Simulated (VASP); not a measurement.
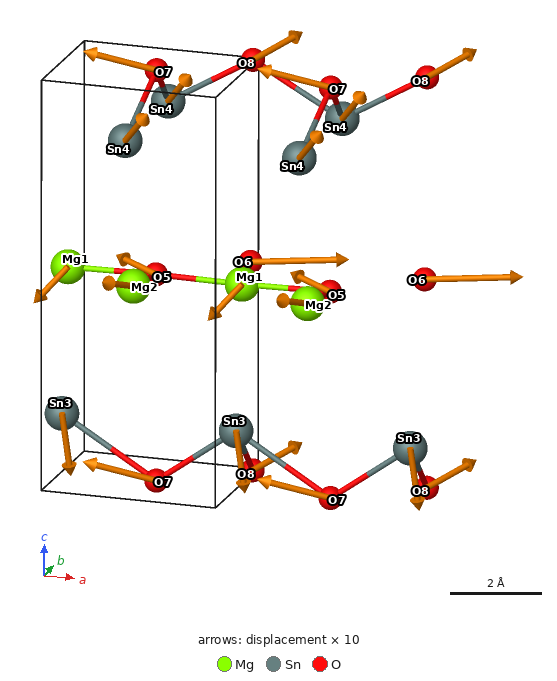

A relaxation of solid MgSnO₂ (a generated structure, set up in P1). The starting structure is drawn; orange arrows show the displacements (the part carried along by the change of the cell is left out), magnified 10 times.

A ball-and-stick model of the cell of the calculation, repeated 2 × 1 × 1 with one cell outlined, seen slightly off an axis.

The run lets cell and atoms move.

The calculation used Kohn-Sham DFT of a periodic cell, PBE, VASP PAW PBE potentials, recommended (VASP 6.6.1).

The input:
```
ALGO = Fast
EDIFF = 1E-5
EDIFFG = -0.03
ENCUT = 520
GGA = PE
IBRION = 2
ISIF = 3
ISMEAR = 0
ISYM = 0
LASPH = True
LCHARG = False
LREAL = Auto
LWAVE = False
NELM = 80
NSW = 110
PREC = Normal
SIGMA = 0.05
```

Launched with:
```bash
cat potpaw_PBE.64/Mg/POTCAR potpaw_PBE.64/Sn_d/POTCAR potpaw_PBE.64/O/POTCAR > POTCAR
mpirun -np 1 vasp_std > vasp.out
```

Question: What did the optimiser do to the structure, and how much energy did it gain?

Answer: After 20 geometry steps the energy has fallen by 177 meV per atom. The largest force component goes from 4.9 to 0.017 eV/Å. Pressure: −0.64 GPa at the start and 0.04 GPa at the end. The largest move relative to the cell is that of O6, 0.22 Å along [3 1 0]. By element the largest moves are O 0.22 Å, Sn 0.16 Å, Mg 0.13 Å. The drawn cell changes as follows: a 3.982 → 3.959 Å (−0.6 %), b 3.975 → 3.959 Å (−0.4 %), c 9.285 → 9.264 Å (−0.2 %), α 89.8° → 89.4°, β 92.2° → 90.8°, γ 91.3° → 90.0°; the volume changes by −1.1 %. Some distances before and after: Sn3–O7 2.557 → 2.273 Å, Mg2–O6 2.245 → 1.985 Å, Mg2–O6 (another image) 1.762 → 1.985 Å, Mg2–O5 2.177 → 1.984 Å. Bond angles that change, for instance: Mg1–O6–Mg2 105.9° → 90.3°, O5–Mg1–O6 101.6° → 89.6°, Mg1–O6–Mg2 78.7° → 90.4°. The space group stays P1 (No. 1).

Limits of the set-up: layers or molecules are held without a dispersion correction, so any spacing between them is unreliable.

Timing: the PBE cell relaxation behind this (8 atoms in its input) took 6.5 min of wall time on one MPI rank of Intel Xeon Platinum 8488C (Sapphire Rapids). The host was shared with other jobs.

A second look at the settings:

There is a warning in the output of the VASP run above:

```
You have a (more or less) 'small supercell' and for smaller cells
it is recommended to use the reciprocal-space projection scheme!
The real-space optimization is not efficient for small cells and it
is also less accurate ...
Therefore, set LREAL=.FALSE. in the INCAR file.
```

LREAL = Auto evaluates the projectors on a real-space grid. That approximation is meant to save time in large cells, and LREAL = .FALSE. avoids its error.

So the calculation was run again with this line in the INCAR, all else as before:

```
LREAL = .FALSE.
```

The warning no longer appears.

|  | first run | second run |
| --- | --- | --- |
| relaxed length of the first cell vector (Å) | 3.959 | 3.957 |
| relaxed length of the second cell vector (Å) | 3.959 | 3.960 |
| relaxed length of the third cell vector (Å) | 9.264 | 9.273 |

Here the values hardly move, which could only be known by checking. The table's cell vectors are those of the input file, which needn't be the axes named or drawn above.

Both runs used VASP 6.6.1, the later one in a build with local bug fixes. The second took 8.5 min on one core of an Intel Xeon 6975P-C, on a shared host.
